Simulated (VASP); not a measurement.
Potential calculation, with input and output: LiTlF4 (part 2 of 2)

LiTlF4 (P4/mmm, 6 atoms in the cell); Kohn-Sham DFT of a periodic cell, revTPSS, VASP PAW PBE potentials, soft, no spin polarisation (VASP 6.6.1); cutoff 400 eV, 8×8×5 k-mesh, Gaussian smearing of 0.01 eV. The structure was made by swapping elements on the sites of another compound; it need not be a known phase.

Geometry of the input (Å; fractional positions):
```
3.5382  0.0000  0.0000
0.0000  3.5382  0.0000
0.0000  0.0000  5.9926
Li 0.5000  0.5000  0.5000
Tl 0.0000  0.0000  0.0000
F  0.0000  0.0000  0.6050
F  0.5000  0.5000  0.1051
F  0.5000  0.5000  0.8949
F  0.0000  0.0000  0.3950
```

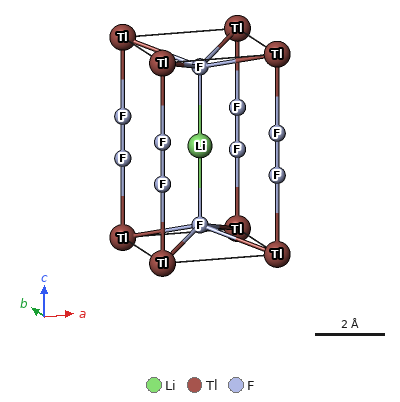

**Figure 1.** The structure (ball-and-stick view of the cell of the calculation, seen slightly off an axis).

**Parts of OUTCAR, continued**
```
   IVDW    =     0    specifies the selected vdW correction
   LEPSILON=     F    determine dielectric tensor
   LRPA    =     F    only Hartree local field effects (RPA)
 non-spin polarized calculation
 Gauss-broadening in eV      SIGMA  =   0.01
  energy-cutoff  :      400.00
  volume of cell :       75.02
 maximum number of plane-waves:      1378
 NGX is ok and might be reduce to    24
   NGX = 11   NGY = 11   NGZ = 19

 number of electron      44.0000026 magnetization

 Free energy of the ion-electron system (eV)
  ---------------------------------------------------
  Ewald energy   TEWEN  =     -2728.02225686
  -Hartree energ DENC   =     -1431.16003117
  -exchange      EXHF   =         0.00000000
  -V(xc)+E(xc)   XCENC  =       219.69890706
  PAW double counting   =      6565.34849843    -6564.43459891
  entropy T*S    EENTRO =        -0.00044477
  eigenvalues    EBANDS =      -382.21516702
  Solvation  Ediel_sol  =         0.00000000
  ext. energy  EPLUGINS =         0.00000000
  ---------------------------------------------------
  free energy    TOTEN  =        32.17599938 eV

  energy without entropy =       32.17644415  energy(sigma->0) =       32.17622177

 E-fermi :   6.6302     XC(G=0): -10.2783     alpha+bet :-10.1819

 val. band max:        6.6229352706   @ k =   0.3750   0.3750   0.4000
 cond. band min:       6.6312607843   @ k =   0.5000   0.0000   0.0000
 fundamental gap:      0.0083255137
 Fermi energy:         6.6301975031

 k-point     1 :       0.0000    0.0000    0.0000
  band No.  band energies     occupation
      1     -44.0991      2.00000
      2     -27.6358      2.00000
      3     -27.3623      2.00000
      4     -18.5582      2.00000
      5     -18.0984      2.00000
      6      -7.9176      2.00000
      7      -6.4874      2.00000
      8      -6.2180      2.00000
      9      -6.0201      2.00000
     10      -6.0007      2.00000
     11      -6.0007      2.00000
     12      -5.1632      2.00000
     13      -5.1407      2.00000
     14      -5.1407      2.00000
     15      -4.7517      2.00000
     16      -4.7517      2.00000
     17       0.1045      2.00000
     18       0.2252      2.00000
     19       0.2252      2.00000
     20       0.6967      2.00000
     21       0.6967      2.00000
     22       4.7540      2.00000
     23       6.7782      0.00000
     24       7.2303      0.00000
     25      10.2616      0.00000
     26      12.5166      0.00000

 k-point     2 :       0.1250    0.0000    0.0000
  band No.  band energies     occupation
      1     -44.0989      2.00000
      2     -27.6326      2.00000
      3     -27.3574      2.00000
      4     -18.5455      2.00000
      5     -18.1062      2.00000
      6      -7.9007      2.00000
      7      -6.5147      2.00000
      8      -6.3136      2.00000
      9      -6.2441      2.00000
     10      -6.0059      2.00000
     11      -5.9903      2.00000
     12      -5.6037      2.00000
     13      -4.9938      2.00000
     14      -4.9867      2.00000
     15      -4.5493      2.00000
     16      -4.5150      2.00000
     17       0.1816      2.00000
     18       0.2362      2.00000
     19       0.4000      2.00000
     20       0.5717      2.00000
     21       0.6693      2.00000
     22       4.9223      2.00000
     23       6.7715      0.00000
     24       7.3869      0.00000
     25      10.3861      0.00000
     26      11.2164      0.00000

 k-point     3 :       0.2500    0.0000    0.0000
  band No.  band energies     occupation
      1     -44.0986      2.00000
      2     -27.6250      2.00000
      3     -27.3456      2.00000
      4     -18.5126      2.00000
      5     -18.1275      2.00000
      6      -7.8574      2.00000
      7      -6.7530      2.00000
      8      -6.7371      2.00000
      9      -6.2852      2.00000
     10      -6.0181      2.00000
     11      -5.9651      2.00000
     12      -5.7879      2.00000
     13      -5.0746      2.00000
     14      -4.9099      2.00000
     15      -4.2208      2.00000
     16      -4.0474      2.00000
     17       0.0760      2.00000
     18       0.2684      2.00000
     19       0.3016      2.00000
     20       0.5969      2.00000
     21       1.2049      2.00000
     22       5.3095      2.00000
     23       6.7416      0.00000
     24       7.7791      0.00000
     25       9.2295      0.00000
     26      10.7569      0.00000

 k-point     4 :       0.3750    0.0000    0.0000
  band No.  band energies     occupation
      1     -44.0982      2.00000
      2     -27.6175      2.00000
      3     -27.3338      2.00000
      4     -18.4749      2.00000
      5     -18.1536      2.00000
      6      -7.8107      2.00000
      7      -7.0650      2.00000
      8      -7.0303      2.00000
      9      -6.3478      2.00000
     10      -6.0295      2.00000
     11      -5.9396      2.00000
     12      -5.7105      2.00000
     13      -5.1600      2.00000
     14      -4.8769      2.00000
     15      -4.0655      2.00000
     16      -3.6267      2.00000
     17      -0.0384      2.00000
     18       0.0735      2.00000
     19       0.3196      2.00000
     20       0.5054      2.00000
     21       2.2863      2.00000
     22       5.6952      2.00000
     23       6.6783      0.00000
     24       7.2009      0.00000
     25       8.3530      0.00000
     26      11.0767      0.00000

 k-point     5 :       0.5000    0.0000    0.0000
  band No.  band energies     occupation
      1     -44.0980      2.00000
      2     -27.6143      2.00000
      3     -27.3288      2.00000
      4     -18.4571      2.00000
      5     -18.1665      2.00000
      6      -7.7901      2.00000
      7      -7.1903      2.00000
      8      -7.1329      2.00000
      9      -6.3801      2.00000
     10      -6.0340      2.00000
     11      -5.9289      2.00000
     12      -5.6531      2.00000
     13      -5.1929      2.00000
     14      -4.8653      2.00000
     15      -4.0194      2.00000
     16      -3.4674      2.00000
     17      -0.0973      2.00000
     18      -0.0019      2.00000
     19       0.3657      2.00000
     20       0.4425      2.00000
     21       2.9748      2.00000
     22       5.8679      2.00000
     23       6.2262      2.00000
     24       6.6313      0.88047
     25       8.5868      0.00000
     26      10.7020      0.00000

 [... the levels of 18 k-points are left out ...]

 k-point    24 :       0.5000    0.1250    0.2000
  band No.  band energies     occupation
      1     -44.0979      2.00000
      2     -27.6105      2.00000
      3     -27.3283      2.00000
      4     -18.4708      2.00000
      5     -18.1600      2.00000
      6      -7.5402      2.00000
      7      -7.0545      2.00000
      8      -7.0491      2.00000
      9      -6.3434      2.00000
     10      -6.1017      2.00000
     11      -6.0081      2.00000
     12      -5.6645      2.00000
     13      -5.1808      2.00000
     14      -4.8829      2.00000
     15      -4.3658      2.00000
     16      -3.7071      2.00000
     17      -0.0358      2.00000
     18      -0.0328      2.00000
     19       0.3420      2.00000
     20       0.4685      2.00000
     21       2.5069      2.00000
     22       6.5543      2.00000
     23       6.6129      1.98549
     24       6.6996      0.00000
     25       8.8009      0.00000
     26      10.7653      0.00000

 [... further k-points ...]

------------------------ aborting loop because EDIFF is reached ----------------------------------------

  FORCE on cell =-STRESS in cart. coord.  units (eV):
  Direction    XX          YY          ZZ          XY          YZ          ZX
  --------------------------------------------------------------------------------------
  Ewald   -1075.02322 -1075.02322  -577.97754    -0.00000    -0.00000    -0.00000
  Hartree   443.28639   443.28639   544.56437    -0.00000    -0.00000    -0.00000
  E(xc)    -245.71622  -245.54647  -250.45105     0.02802    -0.00758     0.00414
  Local    -447.04478  -447.04478  -911.21077     0.00000     0.00000    -0.00000
  n-local    82.02289    77.93301    81.51474     0.38518     0.10723     0.15720
  augment   473.14139   473.14139   429.87002    -0.00000    -0.00000    -0.00000
  Kinetic   658.97849   659.70055   655.00332     1.52721    -0.04761    -0.08664
  Fock        0.00000     0.00000     0.00000     0.00000     0.00000     0.00000
  -------------------------------------------------------------------------------------
  Total        8.0206732      8.0206732     91.2878362      0.0000000      0.0000000      0.0000000
  in kB      171.2905166    171.2905166   1949.5546482      0.0000000      0.0000000      0.0000000
  external PRESSURE =     764.0452271 kB  Pullay stress =       0.0000000 kB

 VOLUME and BASIS-vectors are now :
 -----------------------------------------------------------------------------
  energy-cutoff  :      400.00
  volume of cell :       75.02
      direct lattice vectors                 reciprocal lattice vectors
     3.538236740  0.000000000  0.000000000     0.282626651  0.000000000  0.000000000
     0.000000000  3.538236740  0.000000000     0.000000000  0.282626651  0.000000000
     0.000000000  0.000000000  5.992586430     0.000000000  0.000000000  0.166872854

 POSITION                                       TOTAL-FORCE (eV/Angst)
 -----------------------------------------------------------------------------------
      1.76912      1.76912      2.99629         0.000000      0.000000      0.000000
      0.00000      0.00000      0.00000         0.000000      0.000000      0.000000
      0.00000      0.00000      3.62531        -0.000000      0.000000     31.413907
      1.76912      1.76912      0.62995         0.000000     -0.000000     34.711920
      1.76912      1.76912      5.36264         0.000000     -0.000000    -34.711920
      0.00000      0.00000      2.36728         0.000000      0.000000    -31.413907
 -----------------------------------------------------------------------------------
    total drift:                                0.000000     -0.000000      0.000000

  FREE ENERGIE OF THE ION-ELECTRON SYSTEM (eV)
  ---------------------------------------------------
  free  energy   TOTEN  =        32.1759993850 eV

  energy  without entropy=       32.1764441503  energy(sigma->0) =       32.17622177
```

**CONTCAR**
```
LiTlF4
   3.53820000000000
     1.0000103838109999    0.0000000000000000    0.0000000000000000
     0.0000000000000000    1.0000103838109999    0.0000000000000000
     0.0000000000000000    0.0000000000000000    1.6936822197729999
  Li              Tl              F
     1     1     4
Direct
     0.5000000000000000    0.5000000000000000    0.5000000000000000
     0.0000000000000000    0.0000000000000000    0.0000000000000000
     0.0000000000000000    0.0000000000000000    0.6049659800000029
     0.5000000000000000    0.5000000000000000    0.1051209999999969
     0.5000000000000000    0.5000000000000000    0.8948790000000031
     0.0000000000000000    0.0000000000000000    0.3950340199999971

  0.00000000E+00  0.00000000E+00  0.00000000E+00
  0.00000000E+00  0.00000000E+00  0.00000000E+00
  0.00000000E+00  0.00000000E+00  0.00000000E+00
  0.00000000E+00  0.00000000E+00  0.00000000E+00
  0.00000000E+00  0.00000000E+00  0.00000000E+00
  0.00000000E+00  0.00000000E+00  0.00000000E+00
```

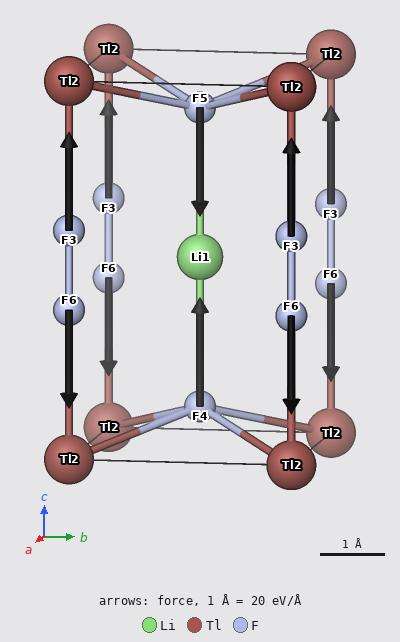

**Figure 2.** Forces on the atoms as black arrows (ball-and-stick view of the cell of the calculation, seen slightly off an axis; atoms are numbered from 1 in the order of the input). The largest act on F4, F5 (34.71 eV/Å); F3, F6 (31.41 eV/Å). The geometry is not a stationary point of this energy.

**Key numbers**

```json
{"quantity": "outcome", "value": "converged"}
{"quantity": "space group (tolerance 0.01 Å)", "value": "P4/mmm (123)"}
{"quantity": "electrons treated", "value": "44"}
{"quantity": "free energy", "value": "32.1760 eV"}
{"quantity": "Fermi energy", "value": "6.630 eV"}
{"quantity": "gap on the k-point mesh", "value": "none (metallic)"}
{"quantity": "pressure", "value": "76.40 GPa"}
{"quantity": "largest force (length of the vector)", "value": "34.712 eV/Å"}
{"quantity": "hardware", "value": "1 thread of Intel Xeon (Granite Rapids), 128 GiB of memory available, shared host"}
{"quantity": "wall time", "value": "4.7 min"}
{"quantity": "peak memory", "value": "0.2 GiB"}
```

**Remarks**

Spin–orbit coupling is left out, which matters for Tl.

Refining the calculation:

A setting needs another look in the VASP run above. ENCUT = 400 eV lies below the default cutoff (ENMAX) of the Li_sv potential. An incomplete basis shows most in the stress, where it acts as a false pressure (Pulay stress), and so also in a relaxed cell. The usual choice for stresses is about 1.3 times the largest ENMAX.

The run was repeated with this line in the INCAR, and nothing else changed:

```
ENCUT = 650
```

|  | first run | second run |
| --- | --- | --- |
| pressure (GPa) | 76.40 | 75.12 |
| largest force on an atom (eV/Å) | 34.712 | 34.598 |

With the change the pressure falls by 1.28 GPa and the largest force falls by 0.114 eV/Å. As far as this setting goes, the second run's values are the better ones. The other settings and the input cell are as before, and weren't tested.

Both runs used VASP 6.6.1, the later one in a build with local bug fixes that don't change this comparison. The second took 21 min on one core of an Intel Xeon Platinum 8375C, on a shared host.

The run was launched with:

```sh
cat potpaw_PBE.64/Li_sv/POTCAR potpaw_PBE.64/Tl_d/POTCAR potpaw_PBE.64/F_s/POTCAR > POTCAR
mpirun -np 1 vasp_std > vasp.out
```
